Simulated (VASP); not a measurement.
Geometry relaxation, with input and output: Sb3I2 (part 1 of 2)

Sb3I2 (Pm-3m, 5 atoms in the cell), computed with Kohn-Sham DFT of a periodic cell, PBE, VASP PAW PBE potentials, recommended, no spin polarisation (VASP 6.6.1).

The structure was built on a prototype by a generator; it need not be a known phase. It belongs to a series of runs on one base structure; here: pressure_gpa = 0.

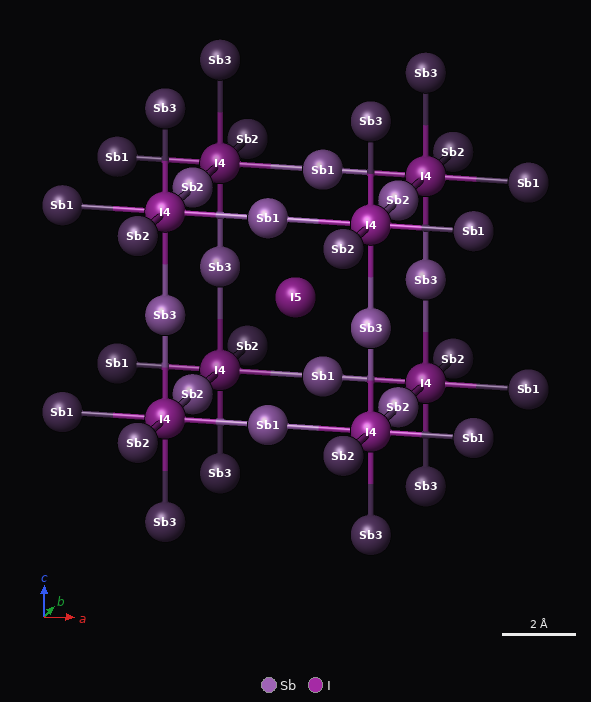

**Figure 1.** The starting structure (ball-and-stick view of the cell of the calculation, seen slightly off an axis; neighbours outside the cell are drawn fainter; atoms are numbered from 1 in the order of the input).

### INCAR
```
  PREC = Accurate
  ENCUT = 600
  EDIFF = 1E-6
  ISMEAR = -1
  SIGMA = 0.05
  LREAL = F
  LASPH = T
  NELM = 100
  ALGO = Fast
  ISIF = 3
  LWAVE = F
  LCHARG = F
  GGA = PE
  IBRION = 2
  NSW = 40
  EDIFFG = -0.01
  PSTRESS = 0
```

### KPOINTS
```
Automatic mesh
0
Gamma
  4 4 4
```

### POSCAR
```
Sb3I2
1.0
    5.8734900000      0.0000000000      0.0000000000
    0.0000000000      5.8734900000      0.0000000000
    0.0000000000      0.0000000000      5.8734900000
Sb I
3 2
Direct
    0.5000000000      0.0000000000      0.0000000000
    0.0000000000      0.5000000000      0.0000000000
    0.0000000000      0.0000000000      0.5000000000
    0.0000000000      0.0000000000      0.0000000000
    0.5000000000      0.5000000000      0.5000000000
```

Machine: 1 thread of Intel Xeon (Sapphire Rapids), 64 GiB of memory available, shared host.

Launched with:
```bash
mpirun -np 1 vasp_std > vasp.out
```

### OSZICAR
```
N       E                     dE             d eps       ncg     rms          rms(c)
DAV:   1     0.178868241363E+03    0.17887E+03   -0.10651E+04   360   0.138E+03
DAV:   2     0.397375664641E+01   -0.17489E+03   -0.17307E+03   516   0.193E+02
DAV:   3    -0.103569152224E+02   -0.14331E+02   -0.14007E+02   406   0.637E+01
DAV:   4    -0.109034887415E+02   -0.54657E+00   -0.51690E+00   476   0.125E+01
DAV:   5    -0.109192245327E+02   -0.15736E-01   -0.15646E-01   446   0.189E+00    0.986E+00
RMM:   6    -0.105308193201E+02    0.38841E+00   -0.60295E-01   360   0.267E+00    0.956E+00
RMM:   7    -0.105275006487E+02    0.33187E-02   -0.11081E-01   365   0.136E+00    0.620E+00
RMM:   8    -0.105279945701E+02   -0.49392E-03   -0.27159E-02   363   0.890E-01    0.382E-01
RMM:   9    -0.105266321942E+02    0.13624E-02   -0.10046E-02   367   0.404E-01    0.214E-01
RMM:  10    -0.105264258704E+02    0.20632E-03   -0.13940E-03   379   0.178E-01    0.131E-01
RMM:  11    -0.105265497032E+02   -0.12383E-03   -0.68266E-04   389   0.134E-01    0.562E-02
RMM:  12    -0.105265379084E+02    0.11795E-04   -0.22290E-04   404   0.627E-02    0.158E-02
RMM:  13    -0.105265446212E+02   -0.67128E-05   -0.63121E-05   438   0.308E-02    0.111E-02
RMM:  14    -0.105265454997E+02   -0.87844E-06   -0.12263E-05   319   0.139E-02    0.529E-03
RMM:  15    -0.105265457835E+02   -0.28388E-06   -0.40302E-06   237   0.690E-03
   1 F= -.10526546E+02 E0= -.10492166E+02  d E =-.105265E+02
       N       E                     dE             d eps       ncg     rms          rms(c)
DAV:   1    -0.105555292310E+02   -0.28984E-01   -0.46415E-01   364   0.297E+00    0.749E-01
RMM:   2    -0.105367402264E+02    0.18789E-01   -0.38706E-02   360   0.887E-01    0.370E-01
RMM:   3    -0.105326925688E+02    0.40477E-02   -0.68093E-03   360   0.437E-01    0.161E-01
RMM:   4    -0.105312919330E+02    0.14006E-02   -0.52498E-03   361   0.324E-01    0.204E-01
RMM:   5    -0.105313204734E+02   -0.28540E-04   -0.63330E-04   377   0.140E-01    0.154E-01
RMM:   6    -0.105312724955E+02    0.47978E-04   -0.24359E-04   368   0.793E-02    0.478E-02
RMM:   7    -0.105312413710E+02    0.31124E-04   -0.14843E-04   367   0.570E-02    0.463E-02
RMM:   8    -0.105312447640E+02   -0.33930E-05   -0.24707E-05   384   0.282E-02    0.240E-02
RMM:   9    -0.105312459749E+02   -0.12108E-05   -0.58238E-06   251   0.130E-02    0.117E-02
RMM:  10    -0.105312471779E+02   -0.12030E-05   -0.11050E-06   206   0.587E-03    0.643E-03
RMM:  11    -0.105312468378E+02    0.34008E-06   -0.53145E-07   188   0.329E-03
   2 F= -.10531247E+02 E0= -.10496613E+02  d E =-.470105E-02
```

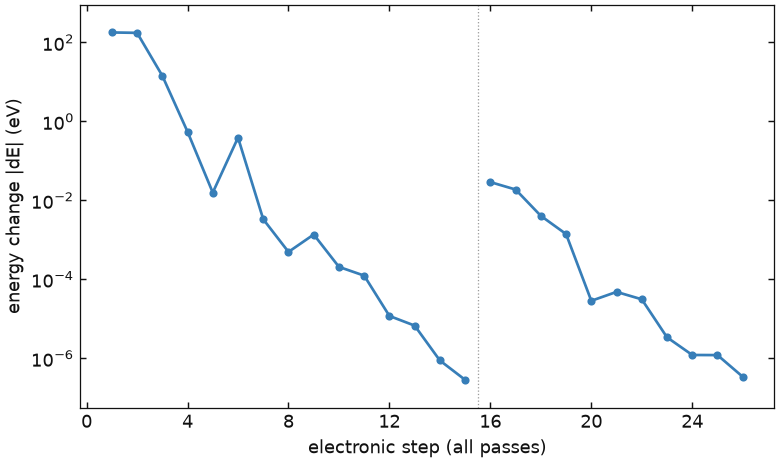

**Figure 2.** Convergence of the self-consistent field: energy change |dE| against the electronic step. Each stretch between dotted lines is the SCF of one geometry step of a relaxation. The 2 ionic steps take 11 to 15 electronic steps each. The density is held fixed in the first few steps, and dE rises again when its update begins.

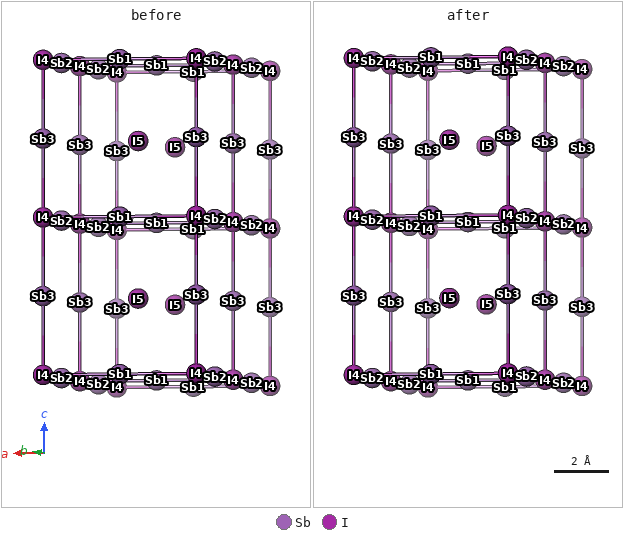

**Figure 3.** Before (left) and after (right) the relaxation, at one scale (ball-and-stick view of the cell of the calculation, repeated 1 × 2 × 2, seen at an oblique angle). No atom moves by more than 0.005 Å relative to the cell. Cell: a = b = c 5.873 → 5.905 Å (+0.5 %). Volume +1.6 %. Among the contacts that change: Sb1–I4 2.937 → 2.952 Å. The space group stays Pm-3m (No. 221). Over 1 geometry step the energy falls by 0.9 meV per atom. (Atoms are counted from 1 in the order of the input.)

### Parts of OUTCAR
```
PREC = Accurate
   ENCUT = 600
   EDIFF = 1E-6
   ISMEAR = -1
   LREAL = F
   LASPH = T
   NELM = 100
   ISIF = 3
   GGA = PE
   IBRION = 2
   NSW = 40
   EDIFFG = -0.01
   PSTRESS = 0

 ion  position               nearest neighbor table
   1  0.500  0.000  0.000-   4 2.94   4 2.94
   2  0.000  0.500  0.000-   4 2.94   4 2.94
   3  0.000  0.000  0.500-   4 2.94   4 2.94
   4  0.000  0.000  0.000-   1 2.94   2 2.94   3 2.94   3 2.94   2 2.94   1 2.94
   5  0.500  0.500  0.500-

  LATTYP: Found a simple cubic cell.
 ALAT       =     5.8734900000

  Lattice vectors:

 A1 = (   5.8734900000,   0.0000000000,   0.0000000000)
 A2 = (   0.0000000000,   5.8734900000,   0.0000000000)
 A3 = (   0.0000000000,   0.0000000000,   5.8734900000)

Analysis of symmetry for initial positions (statically):
=====================================================================
 Subroutine PRICEL returns:
 Original cell was already a primitive cell.

 Routine SETGRP: Setting up the symmetry group for a
 simple cubic supercell.

 Subroutine GETGRP returns: Found 48 space group operations
 (whereof 48 operations were pure point group operations)
 out of a pool of 48 trial point group operations.

The static configuration has the point symmetry O_h .

Analysis of symmetry for dynamics (positions and initial velocities):
=====================================================================
 Subroutine PRICEL returns:
 Original cell was already a primitive cell.

 Routine SETGRP: Setting up the symmetry group for a
 simple cubic supercell.

 Subroutine GETGRP returns: Found 48 space group operations
 (whereof 48 operations were pure point group operations)
 out of a pool of 48 trial point group operations.

The dynamic configuration has the point symmetry O_h .

 Subroutine INISYM returns: Found 48 space group operations
 (whereof 48 operations are pure point group operations),
 and found     1 'primitive' translations

----------------------------------------------------------------------------------------

                                     Primitive cell

  volume of cell :     202.6230

  direct lattice vectors                    reciprocal lattice vectors
     5.873490000  0.000000000  0.000000000     0.170256526  0.000000000  0.000000000
     0.000000000  5.873490000  0.000000000     0.000000000  0.170256526  0.000000000
     0.000000000  0.000000000  5.873490000     0.000000000  0.000000000  0.170256526

  length of vectors
     5.873490000  5.873490000  5.873490000     0.170256526  0.170256526  0.170256526

  position of ions in fractional coordinates (direct lattice)
     0.500000000  0.000000000  0.000000000
     0.000000000  0.500000000  0.000000000
     0.000000000  0.000000000  0.500000000
     0.000000000  0.000000000  0.000000000
     0.500000000  0.500000000  0.500000000

  ion indices of the primitive-cell ions
   primitive index   ion index
                 1           1
                 2           2
                 3           3
                 4           4
                 5           5

----------------------------------------------------------------------------------------

 KPOINTS: Automatic mesh

Automatic generation of k-mesh.
 Grid dimensions read from file:
 generate k-points for:    4    4    4

 Generating k-lattice:

  Cartesian coordinates                     Fractional coordinates (reciprocal lattice)
     0.042564131  0.000000000  0.000000000     0.250000000  0.000000000  0.000000000
     0.000000000  0.042564131  0.000000000     0.000000000  0.250000000  0.000000000
     0.000000000  0.000000000  0.042564131     0.000000000  0.000000000  0.250000000

  Length of vectors
     0.042564131  0.042564131  0.042564131

  Shift w.r.t. Gamma in fractional coordinates (k-lattice)
     0.000000000  0.000000000  0.000000000

 Subroutine IBZKPT returns following result:
 ===========================================

 Found     10 irreducible k-points:

 Following reciprocal coordinates:
            Coordinates               Weight
  0.000000  0.000000  0.000000      1.000000
  0.250000  0.000000  0.000000      6.000000
  0.500000  0.000000  0.000000      3.000000
  0.250000  0.250000  0.000000     12.000000
  0.500000  0.250000  0.000000     12.000000
  0.500000  0.500000  0.000000      3.000000
  0.250000  0.250000  0.250000      8.000000
  0.500000  0.250000  0.250000     12.000000
  0.500000  0.500000  0.250000      6.000000
  0.500000  0.500000  0.500000      1.000000
   k-points           NKPTS =     10   k-points in BZ     NKDIM =     10   number of bands    NBANDS=     18
   number of dos      NEDOS =    301   number of ions     NIONS =      5
   total plane-waves  NPLWV = 110592
   dimension x,y,z NGX =    48 NGY =   48 NGZ =   48
   dimension x,y,z NGXF=    96 NGYF=   96 NGZF=   96
   ions per type =               3   2
   NGX,Y,Z   is equivalent  to a cutoff of  13.59, 13.59, 13.59 a.u.
   NGXF,Y,Z  is equivalent  to a cutoff of  27.17, 27.17, 27.17 a.u.
 SYSTEM =  unknown system
   PREC   = accura    normal or accurate (medium, high low for compatibility)
   ISTART =      0    job   : 0-new  1-cont  2-samecut
   ICHARG =      2    charge: 1-file 2-atom 10-const
   ISPIN  =      1    spin polarized calculation?
   LNONCOLLINEAR =      F non collinear calculations
   LSORBIT =      F    spin-orbit coupling
   LASPH  =      T    aspherical Exc in radial PAW
   ENCUT  =  600.0 eV  44.10 Ry    6.64 a.u.  11.73 11.73 11.73*2*pi/ulx,y,z
   NELM   =    100;   NELMIN=  2; NELMDL= -5     # of ELM steps
   EDIFF  = 0.1E-05   stopping-criterion for ELM
   LREAL  =      F    real-space projection
   EDIFFG = -.1E-01   stopping-criterion for IOM
   NSW    =     40    number of steps for IOM
   IBRION =      2    ionic relax: 0-MD 1-quasi-New 2-CG
   NFREE  =      1    steps in history (QN), initial steepest desc. (CG)
   ISIF   =      3    stress and relaxation
   ISYM   =      2    0-nonsym 1-usesym 2-fastsym
   POTIM  = 0.5000    time-step for ionic-motion
   TEBEG  =    0.0;   TEEND  =   0.0 temperature during run
   PSTRESS=    0.0 pullay stress
   NELECT =      29.0000    total number of electrons
   NUPDOWN=      -1.0000    fix difference up-down
   EMIN   =  10.00;   EMAX   =-10.00  energy-range for DOS
   EFERMI =   0.00;   METHOD = LEGACY
   ISMEAR =    -1;   SIGMA  =   0.05  broadening in eV -4-tet -1-fermi 0-gaus
   EFERMI_NEDOS =   21; number of points for ismear=-14 and -15
   IALGO  =     68    algorithm
   IMIX   =      4    mixing-type and parameters
     AMIX     =   0.40;   BMIX     =  1.00
     AMIX_MAG =   1.60;   BMIX_MAG =  1.00
  volume/ion in A,a.u.               =      40.52       273.47
  Fermi-wavevector in a.u.,A,eV,Ry     =   0.856337  1.618242  9.977325  0.733313
  Thomas-Fermi vector in A             =   1.973223
   LORBIT       =      0    0 simple, 1 ext, 2 COOP (PROOUT), +10 PAW based schemes
   GGA     = PE    functional components
   LHFCALC =     F    Hartree Fock is set to
   AEXX    =    0.0000 exact exchange contribution
   IVDW    =     0    specifies the selected vdW correction
   LEPSILON=     F    determine dielectric tensor
   LRPA    =     F    only Hartree local field effects (RPA)
 conjugate gradient relaxation of ions
 non-spin polarized calculation
 RMM-DIIS sequential band-by-band and
  energy-cutoff  :      600.00
  volume of cell :      202.62
 maximum number of plane-waves:      6816
 NGX is ok and might be reduce to    48
   NGX = 23   NGY = 23   NGZ = 23

--------------------------------------- Ionic step        1  -------------------------------------------

 number of electron      28.9999996 magnetization
```

(Continued in part 2 of 2.)

The PBE cell relaxation behind this (5 atoms in its input) needed 56 s of wall time on one MPI rank of Intel Xeon Platinum 8488C (Sapphire Rapids). The machine was shared with other jobs.

Refining the calculation:

There is a warning in the output of the VASP run above:

```
Your highest band is occupied at some k-points! Unless you are
performing a calculation for an insulator or semiconductor, without
unoccupied bands, you have included TOO FEW BANDS!! Please increase
the parameter NBANDS in file INCAR to ensure that the highest band
is unoccupied at all k-points. It is always recommended to include
a few unoccupied bands to accelerate the convergence of
molecular-dynamics runs (even for insulators or semiconductors),
since the presence of unoccupied bands improves wavefunction
prediction and helps to suppress 'band-crossings'.
```

With 18 bands the highest one wasn't always empty. A run without an empty band can't tell whether further states should be occupied, and if they should, its results are off.

So the calculation was run again with this line in the INCAR, and nothing else changed:

```
NBANDS = 26
```

The warning no longer appears.

|  | first run | second run |
| --- | --- | --- |
| energy per atom, σ → 0 (eV) | -2.0993 | -2.0993 |
| relaxed length of the first cell vector (Å) | 5.905 | 5.905 |

Here the values hardly move, which could only be known by checking. The table's cell vectors are those of the input file, which needn't be the axes named or drawn above.

Both runs used VASP 6.6.1, the later one in a build with local bug fixes. The second took 73 s on one core of an Intel Xeon 6975P-C, on a shared host.
